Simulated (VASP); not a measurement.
Run report: BN, geometry relaxation (part 1 of 2)

BN (P6₃/mmc, 4 atoms in the cell), computed with Kohn-Sham DFT of a periodic cell, LDA, VASP PAW LDA potentials, recommended, no spin polarisation (VASP 6.6.1).

The structure derives from an entry of the Crystallography Open Database.

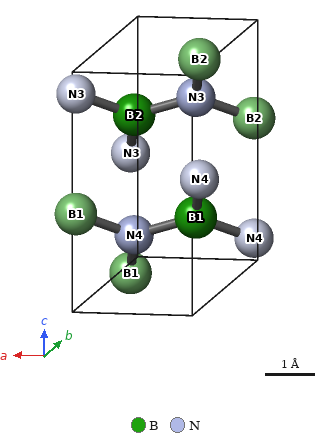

Figure 1. The structure as given in the input (ball-and-stick view of the cell of the calculation, seen at an oblique angle; neighbours outside the cell are drawn fainter; atoms are numbered from 1 in the order of the input). Near neighbours in the crystal (not all of them lie inside the picture): B has 3 N at 1.43 Å; N has 3 B at 1.43 Å.

## INCAR
```
  ALGO = Normal
  EDIFF = 1E-7
  EDIFFG = -0.002
  ENCUT = 350
  GGA = CA
  IBRION = 2
  ISIF = 3
  ISMEAR = 0
  LASPH = True
  LCHARG = False
  LREAL = False
  LWAVE = False
  NELM = 60
  NSW = 80
  PREC = Accurate
  SIGMA = 0.02
```

## KPOINTS
```
k-points
0
Gamma
  9 9 4
```

## POSCAR
```
BN                                      
1.0
    2.4753366557     -0.0000000000     -0.0000000000
   -1.2376683279      2.1437044222      0.0000000000
    0.0000000000      0.0000000000      5.9323980345
  B               N             
     2     2
Direct
     0.3333333300000021    0.6666666699999979    0.2500000000000000
     0.6666666699999979    0.3333333300000021    0.7500000000000000
     0.3333333300000021    0.6666666699999979    0.7500000000000000
     0.6666666699999979    0.3333333300000021    0.2500000000000000
```

Hardware: 1 thread of Intel Xeon (Granite Rapids), 64 GiB of memory available, shared host.

Launch command:
```bash
mpirun -np 1 vasp_std > vasp.out
```

## OSZICAR
```
N       E                     dE             d eps       ncg     rms          rms(c)
DAV:   1     0.290643718570E+02    0.29064E+02   -0.67588E+03   900   0.910E+02
DAV:   2    -0.400162826582E+02   -0.69081E+02   -0.62679E+02  1212   0.208E+02
DAV:   3    -0.423821735949E+02   -0.23659E+01   -0.23572E+01  1096   0.390E+01
DAV:   4    -0.423990268858E+02   -0.16853E-01   -0.16841E-01  1044   0.360E+00
DAV:   5    -0.423992425929E+02   -0.21571E-03   -0.21567E-03  1088   0.386E-01    0.112E+01
DAV:   6    -0.390048812294E+02    0.33944E+01   -0.79219E+00   940   0.227E+01    0.530E+00
DAV:   7    -0.386176654925E+02    0.38722E+00   -0.54679E-01  1064   0.579E+00    0.314E+00
DAV:   8    -0.385130288435E+02    0.10464E+00   -0.27248E-01  1024   0.403E+00    0.347E-01
DAV:   9    -0.385101115097E+02    0.29173E-02   -0.98773E-03  1020   0.850E-01    0.174E-01
DAV:  10    -0.385100544786E+02    0.57031E-04   -0.36716E-04  1080   0.185E-01    0.239E-02
DAV:  11    -0.385100600437E+02   -0.55651E-05   -0.49784E-05  1072   0.602E-02    0.190E-02
DAV:  12    -0.385100573773E+02    0.26664E-05   -0.12846E-05  1028   0.294E-02    0.126E-03
DAV:  13    -0.385100574252E+02   -0.47956E-07   -0.36769E-07  1036   0.496E-03
   1 F= -.38510057E+02 E0= -.38510057E+02  d E =-.385101E+02
       N       E                     dE             d eps       ncg     rms          rms(c)
DAV:   1    -0.386320898989E+02   -0.12203E+00   -0.27126E+00   880   0.162E+01    0.179E+00
DAV:   2    -0.385442072979E+02    0.87883E-01   -0.19032E-01   924   0.385E+00    0.577E-01
DAV:   3    -0.385335897679E+02    0.10618E-01   -0.24376E-02  1016   0.124E+00    0.204E-01
DAV:   4    -0.385318574679E+02    0.17323E-02   -0.23032E-03  1048   0.411E-01    0.866E-02
DAV:   5    -0.385317075728E+02    0.14990E-03   -0.36051E-04  1040   0.150E-01    0.444E-02
DAV:   6    -0.385316997446E+02    0.78282E-05   -0.21901E-05  1052   0.436E-02    0.540E-03
DAV:   7    -0.385316994199E+02    0.32471E-06   -0.93838E-07  1048   0.774E-03    0.238E-03
DAV:   8    -0.385316994243E+02   -0.43842E-08   -0.18261E-08   632   0.128E-03
   2 F= -.38531699E+02 E0= -.38531699E+02  d E =-.216420E-01
       N       E                     dE             d eps       ncg     rms          rms(c)
DAV:   1    -0.385360763172E+02   -0.43769E-02   -0.87859E-02   880   0.289E+00    0.322E-01
DAV:   2    -0.385331972300E+02    0.28791E-02   -0.61259E-03   928   0.694E-01    0.103E-01
DAV:   3    -0.385328449061E+02    0.35232E-03   -0.78606E-04  1004   0.222E-01    0.363E-02
DAV:   4    -0.385327845939E+02    0.60312E-04   -0.80559E-05  1052   0.765E-02    0.148E-02
DAV:   5    -0.385327795850E+02    0.50089E-05   -0.11689E-05  1036   0.270E-02    0.789E-03
DAV:   6    -0.385327790654E+02    0.51966E-06   -0.72168E-07  1024   0.791E-03    0.100E-03
DAV:   7    -0.385327790936E+02   -0.28229E-07   -0.34035E-08   556   0.151E-03
   3 F= -.38532779E+02 E0= -.38532779E+02  d E =-.227217E-01
       N       E                     dE             d eps       ncg     rms          rms(c)
DAV:   1    -0.385906195701E+02   -0.57841E-01   -0.14900E+00   864   0.109E+01    0.900E-01
DAV:   2    -0.385611787153E+02    0.29441E-01   -0.39980E-02  1052   0.170E+00    0.431E-01
DAV:   3    -0.385522863759E+02    0.88923E-02   -0.16424E-02  1040   0.998E-01    0.137E-01
DAV:   4    -0.385516963595E+02    0.59002E-03   -0.13928E-03  1076   0.319E-01    0.409E-02
DAV:   5    -0.385516726660E+02    0.23693E-04   -0.15835E-04   996   0.105E-01    0.240E-02
DAV:   6    -0.385516663968E+02    0.62692E-05   -0.19550E-05  1040   0.393E-02    0.268E-03
DAV:   7    -0.385516663510E+02    0.45830E-07   -0.45510E-07  1008   0.569E-03
   4 F= -.38551666E+02 E0= -.38551666E+02  d E =-.188873E-01
       N       E                     dE             d eps       ncg     rms          rms(c)
DAV:   1    -0.386009587689E+02   -0.49292E-01   -0.16235E+00   864   0.114E+01    0.942E-01
DAV:   2    -0.385692184833E+02    0.31740E-01   -0.43480E-02  1060   0.178E+00    0.451E-01
DAV:   3    -0.385596486308E+02    0.95699E-02   -0.17645E-02  1036   0.104E+00    0.143E-01
DAV:   4    -0.385590085115E+02    0.64012E-03   -0.14914E-03  1080   0.331E-01    0.428E-02
DAV:   5    -0.385589829542E+02    0.25557E-04   -0.17001E-04  1004   0.109E-01    0.249E-02
DAV:   6    -0.385589762383E+02    0.67159E-05   -0.20672E-05  1032   0.404E-02    0.289E-03
DAV:   7    -0.385589761873E+02    0.51035E-07   -0.48989E-07  1040   0.591E-03
   5 F= -.38558976E+02 E0= -.38558976E+02  d E =-.261971E-01
       N       E                     dE             d eps       ncg     rms          rms(c)
DAV:   1    -0.385593576758E+02   -0.38144E-03   -0.12702E-02   864   0.101E+00    0.834E-02
DAV:   2    -0.385591066187E+02    0.25106E-03   -0.33396E-04  1064   0.156E-01    0.400E-02
DAV:   3    -0.385590308810E+02    0.75738E-04   -0.14318E-04  1032   0.935E-02    0.126E-02
DAV:   4    -0.385590260064E+02    0.48746E-05   -0.12058E-05  1084   0.299E-02    0.384E-03
DAV:   5    -0.385590257508E+02    0.25563E-06   -0.15999E-06  1004   0.105E-02    0.227E-03
DAV:   6    -0.385590257015E+02    0.49310E-07   -0.17412E-07   592   0.384E-03
   6 F= -.38559026E+02 E0= -.38559026E+02  d E =-.262466E-01
```

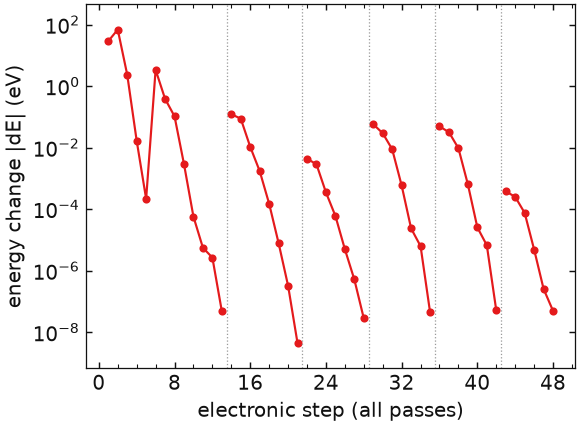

Figure 2. Convergence of the self-consistent field: energy change |dE| against the electronic step. Each stretch between dotted lines is the SCF of one geometry step of a relaxation. The 6 ionic steps take 6 to 13 electronic steps each. The density is held fixed in the first few steps, and dE rises again when its update begins.

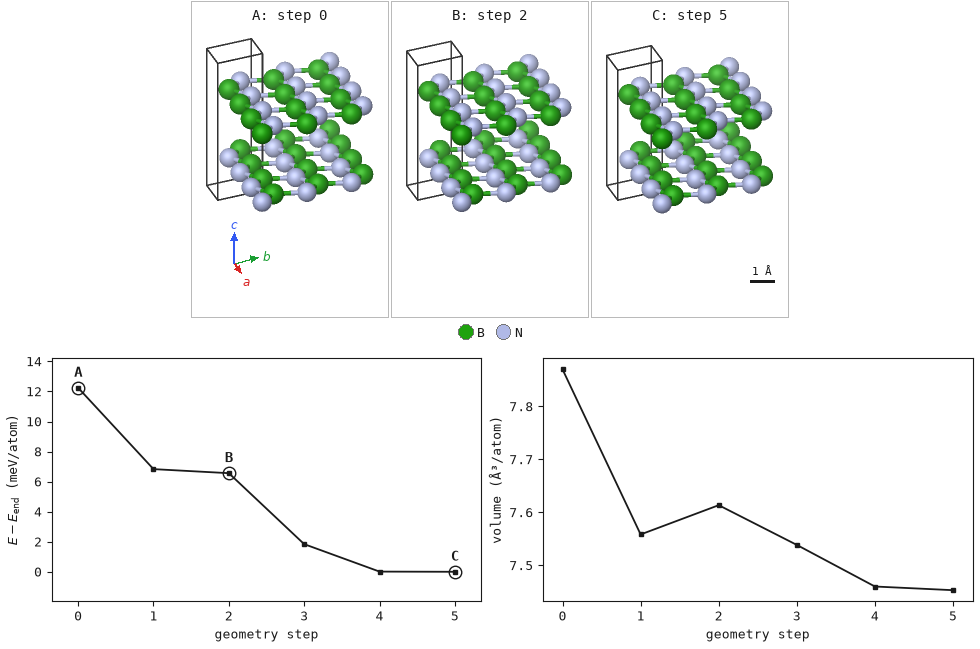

Figure 3. Frames of the relaxation (ball-and-stick view of the cell of the calculation, repeated 4 × 3 × 1, seen slightly off an axis) above the curves, on which the letters mark them (steps are counted from 0).

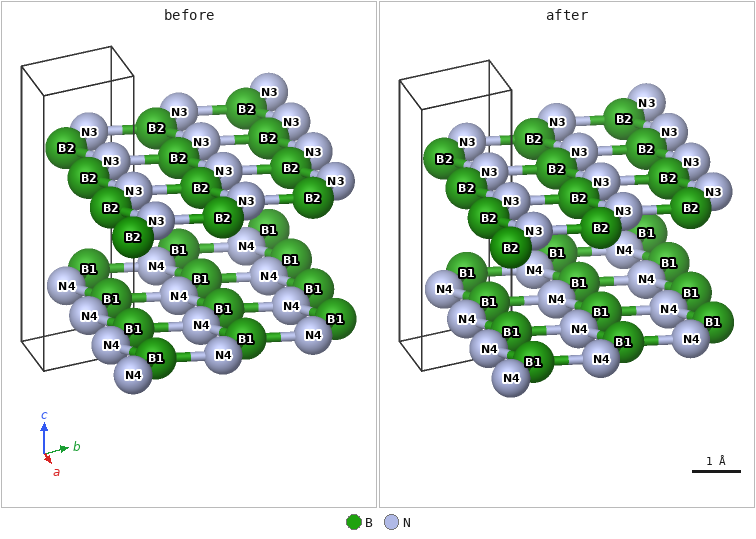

Figure 4. Before (left) and after (right) the relaxation, at one scale (ball-and-stick view of the cell of the calculation, repeated 4 × 3 × 1, seen slightly off an axis). Over 5 geometry steps the energy falls by 12.2 meV per atom. All forces vanish by symmetry, so only the cell relaxes. The atoms keep their places relative to the cell (all moves are under 0.005 Å). The drawn cell changes as follows: a = b 2.475 → 2.472 Å (−0.1 %), c 5.932 → 5.632 Å (−5.1 %); the volume changes by −5.3 %. The space group stays P6_3/mmc (No. 194). (Atoms are counted from 1 in the order of the input.)

## Parts of OUTCAR
```
EDIFF = 1E-7
   EDIFFG = -0.002
   ENCUT = 350
   GGA = CA
   IBRION = 2
   ISIF = 3
   ISMEAR = 0
   LASPH = True
   LREAL = False
   NELM = 60
   NSW = 80
   PREC = Accurate

 ion  position               nearest neighbor table
   1  0.333  0.667  0.250-   4 1.43   4 1.43   4 1.43
   2  0.667  0.333  0.750-   3 1.43   3 1.43   3 1.43
   3  0.333  0.667  0.750-   2 1.43   2 1.43   2 1.43
   4  0.667  0.333  0.250-   1 1.43   1 1.43   1 1.43

  LATTYP: Found a hexagonal cell.
 ALAT       =     2.4753366557
 C/A-ratio  =     2.3966025069

  Lattice vectors:

 A1 = (   2.4753366557,   0.0000000000,   0.0000000000)
 A2 = (  -1.2376683279,   2.1437044222,   0.0000000000)
 A3 = (   0.0000000000,   0.0000000000,   5.9323980345)

Analysis of symmetry for initial positions (statically):
=====================================================================
 Subroutine PRICEL returns:
 Original cell was already a primitive cell.

 Routine SETGRP: Setting up the symmetry group for a
 hexagonal supercell.

 Subroutine GETGRP returns: Found 24 space group operations
 (whereof 12 operations were pure point group operations)
 out of a pool of 24 trial point group operations.

The static configuration has the point symmetry D_3d.
 The point group associated with its full space group is D_6h.

Analysis of symmetry for dynamics (positions and initial velocities):
=====================================================================
 Subroutine PRICEL returns:
 Original cell was already a primitive cell.

 Routine SETGRP: Setting up the symmetry group for a
 hexagonal supercell.

 Subroutine GETGRP returns: Found 24 space group operations
 (whereof 12 operations were pure point group operations)
 out of a pool of 24 trial point group operations.

The dynamic configuration has the point symmetry D_3d.
 The point group associated with its full space group is D_6h.

 Subroutine INISYM returns: Found 24 space group operations
 (whereof 12 operations are pure point group operations),
 and found     1 'primitive' translations

----------------------------------------------------------------------------------------

                                     Primitive cell

  volume of cell :      31.4796

  direct lattice vectors                    reciprocal lattice vectors
     2.475336656  0.000000000  0.000000000     0.403985453  0.233241111  0.000000000
    -1.237668328  2.143704422  0.000000000     0.000000000  0.466482221  0.000000000
     0.000000000  0.000000000  5.932398035     0.000000000  0.000000000  0.168565898

  length of vectors
     2.475336656  2.475336652  5.932398035     0.466482220  0.466482221  0.168565898

  position of ions in fractional coordinates (direct lattice)
     0.333333330  0.666666670  0.250000000
     0.666666670  0.333333330  0.750000000
     0.333333330  0.666666670  0.750000000
     0.666666670  0.333333330  0.250000000

  ion indices of the primitive-cell ions
   primitive index   ion index
                 1           1
                 2           2
                 3           3
                 4           4

----------------------------------------------------------------------------------------

 KPOINTS: k-points

Automatic generation of k-mesh.
 Grid dimensions read from file:
 generate k-points for:    9    9    4

 Generating k-lattice:

  Cartesian coordinates                     Fractional coordinates (reciprocal lattice)
     0.044887273  0.025915679  0.000000000     0.111111111  0.000000000  0.000000000
     0.000000000  0.051831358  0.000000000     0.000000000  0.111111111  0.000000000
     0.000000000  0.000000000  0.042141474     0.000000000  0.000000000  0.250000000

  Length of vectors
     0.051831358  0.051831358  0.042141474

  Shift w.r.t. Gamma in fractional coordinates (k-lattice)
     0.000000000  0.000000000  0.000000000

 Subroutine IBZKPT returns following result:
 ===========================================

 Found     36 irreducible k-points:

 Following reciprocal coordinates:
            Coordinates               Weight
  0.000000  0.000000  0.000000      1.000000
  0.111111  0.000000  0.000000      6.000000
  0.222222  0.000000  0.000000      6.000000
  0.333333  0.000000  0.000000      6.000000
  0.444444  0.000000  0.000000      6.000000
  0.111111  0.111111  0.000000      6.000000
  0.222222  0.111111  0.000000     12.000000
  0.333333  0.111111  0.000000     12.000000
  0.444444  0.111111  0.000000      6.000000
  0.222222  0.222222  0.000000      6.000000
  0.333333  0.222222  0.000000     12.000000
  0.333333  0.333333  0.000000      2.000000
  0.000000  0.000000  0.250000      2.000000
  0.111111  0.000000  0.250000     12.000000
  0.222222  0.000000  0.250000     12.000000
  0.333333  0.000000  0.250000     12.000000
  0.444444  0.000000  0.250000     12.000000
  0.111111  0.111111  0.250000     12.000000
  0.222222  0.111111  0.250000     24.000000
  0.333333  0.111111  0.250000     24.000000
  0.444444  0.111111  0.250000     12.000000
  0.222222  0.222222  0.250000     12.000000
  0.333333  0.222222  0.250000     24.000000
  0.333333  0.333333  0.250000      4.000000
 [... further k-points ...]
   k-points           NKPTS =     36   k-points in BZ     NKDIM =     36   number of bands    NBANDS=     12
   number of dos      NEDOS =    301   number of ions     NIONS =      4
   total plane-waves  NPLWV =   9216
   dimension x,y,z NGX =    16 NGY =   16 NGZ =   36
   dimension x,y,z NGXF=    32 NGYF=   32 NGZF=   72
   ions per type =               2   2
   NGX,Y,Z   is equivalent  to a cutoff of  10.75, 10.75, 10.09 a.u.
   NGXF,Y,Z  is equivalent  to a cutoff of  21.49, 21.49, 20.18 a.u.
 SYSTEM =  unknown system
   PREC   = accura    normal or accurate (medium, high low for compatibility)
   ISTART =      0    job   : 0-new  1-cont  2-samecut
   ICHARG =      2    charge: 1-file 2-atom 10-const
   ISPIN  =      1    spin polarized calculation?
   LNONCOLLINEAR =      F non collinear calculations
   LSORBIT =      F    spin-orbit coupling
   LASPH  =      T    aspherical Exc in radial PAW
   ENCUT  =  350.0 eV  25.72 Ry    5.07 a.u.   3.78  3.78  9.05*2*pi/ulx,y,z
   NELM   =     60;   NELMIN=  2; NELMDL= -5     # of ELM steps
   EDIFF  = 0.1E-06   stopping-criterion for ELM
   LREAL  =      F    real-space projection
   EDIFFG = -.2E-02   stopping-criterion for IOM
   NSW    =     80    number of steps for IOM
   IBRION =      2    ionic relax: 0-MD 1-quasi-New 2-CG
   NFREE  =      1    steps in history (QN), initial steepest desc. (CG)
   ISIF   =      3    stress and relaxation
   ISYM   =      2    0-nonsym 1-usesym 2-fastsym
   POTIM  = 0.5000    time-step for ionic-motion
   TEBEG  =    0.0;   TEEND  =   0.0 temperature during run
   PSTRESS=    0.0 pullay stress
   NELECT =      16.0000    total number of electrons
   NUPDOWN=      -1.0000    fix difference up-down
   EMIN   =  10.00;   EMAX   =-10.00  energy-range for DOS
   EFERMI =   0.00;   METHOD = LEGACY
   ISMEAR =     0;   SIGMA  =   0.02  broadening in eV -4-tet -1-fermi 0-gaus
   EFERMI_NEDOS =   21; number of points for ismear=-14 and -15
   IALGO  =     38    algorithm
   IMIX   =      4    mixing-type and parameters
     AMIX     =   0.40;   BMIX     =  1.00
     AMIX_MAG =   1.60;   BMIX_MAG =  1.00
  volume/ion in A,a.u.               =       7.87        53.11
  Fermi-wavevector in a.u.,A,eV,Ry     =   1.306487  2.468902 23.223888  1.706908
  Thomas-Fermi vector in A             =   2.437285
   LORBIT       =      0    0 simple, 1 ext, 2 COOP (PROOUT), +10 PAW based schemes
   GGA     = CA    functional components
   LHFCALC =     F    Hartree Fock is set to
   AEXX    =    0.0000 exact exchange contribution
   IVDW    =     0    specifies the selected vdW correction
   LEPSILON=     F    determine dielectric tensor
   LRPA    =     F    only Hartree local field effects (RPA)
 conjugate gradient relaxation of ions
 non-spin polarized calculation
 Gauss-broadening in eV      SIGMA  =   0.02
  energy-cutoff  :      350.00
  volume of cell :       31.48
 maximum number of plane-waves:       477
 NGX is ok and might be reduce to    16
   NGX =  7   NGY =  7   NGZ = 19

--------------------------------------- Ionic step        1  -------------------------------------------

 number of electron      16.0000000 magnetization

 Free energy of the ion-electron system (eV)
  ---------------------------------------------------
  ext. energy  EPLUGINS =         0.00000000
  ---------------------------------------------------
  free energy    TOTEN  =       -38.51005743 eV

  energy without entropy =      -38.51005743  energy(sigma->0) =      -38.51005743

------------------------ aborting loop because EDIFF is reached ----------------------------------------

  FORCE on cell =-STRESS in cart. coord.  units (eV):
  Direction    XX          YY          ZZ          XY          YZ          ZX
  --------------------------------------------------------------------------------------
  -------------------------------------------------------------------------------------
  Total       -0.7238935     -0.7238935     -1.8738773      0.0000000      0.0000000      0.0000000
  in kB      -36.8430669    -36.8430668    -95.3723048      0.0000000      0.0000000      0.0000000
  external PRESSURE =     -56.3528128 kB  Pullay stress =       0.0000000 kB

 VOLUME and BASIS-vectors are now :
```

(Continued in part 2 of 2.)

Cost: the LDA cell relaxation behind this (4 atoms in its input) needed 9 s of wall time on one MPI rank of Intel Xeon 6975P-C (Granite Rapids). The machine was shared with other jobs.

Refining the calculation:

A setting needs another look in the VASP run above. ENCUT = 350 eV lies below the default cutoff (ENMAX) of the N potential. An incomplete basis shows most in the stress, where it acts as a false pressure (Pulay stress), and so also in a relaxed cell. The usual choice for stresses is about 1.3 times the largest ENMAX.

The run was repeated with this line in the INCAR, and nothing else changed:

```
ENCUT = 520
```

|  | first run | second run |
| --- | --- | --- |
| relaxed volume per atom (Å³) | 7.45 | 8.52 |
| relaxed length of the first cell vector (Å) | 2.472 | 2.491 |
| relaxed length of the third cell vector (Å) | 5.632 | 6.348 |
| gap on the k mesh (eV) | 4.02 | 4.19 |

With the change the relaxed volume per atom grows by 1.07 Å³ (14 %) and the gap rises by 0.17 eV. As far as this setting goes, the second run's values are the better ones. But the second run ends far from its input cell, whose plane waves it kept, so it should be relaxed again from there. The other settings and the input cell are as before, and weren't tested. The table's cell vectors are those of the input file, which needn't be the axes named or drawn above.

Both runs used VASP 6.6.1, the later one in a build with local bug fixes that don't change this comparison. The second took 24 s on one core of an Intel Xeon 6975P-C, on a shared host.
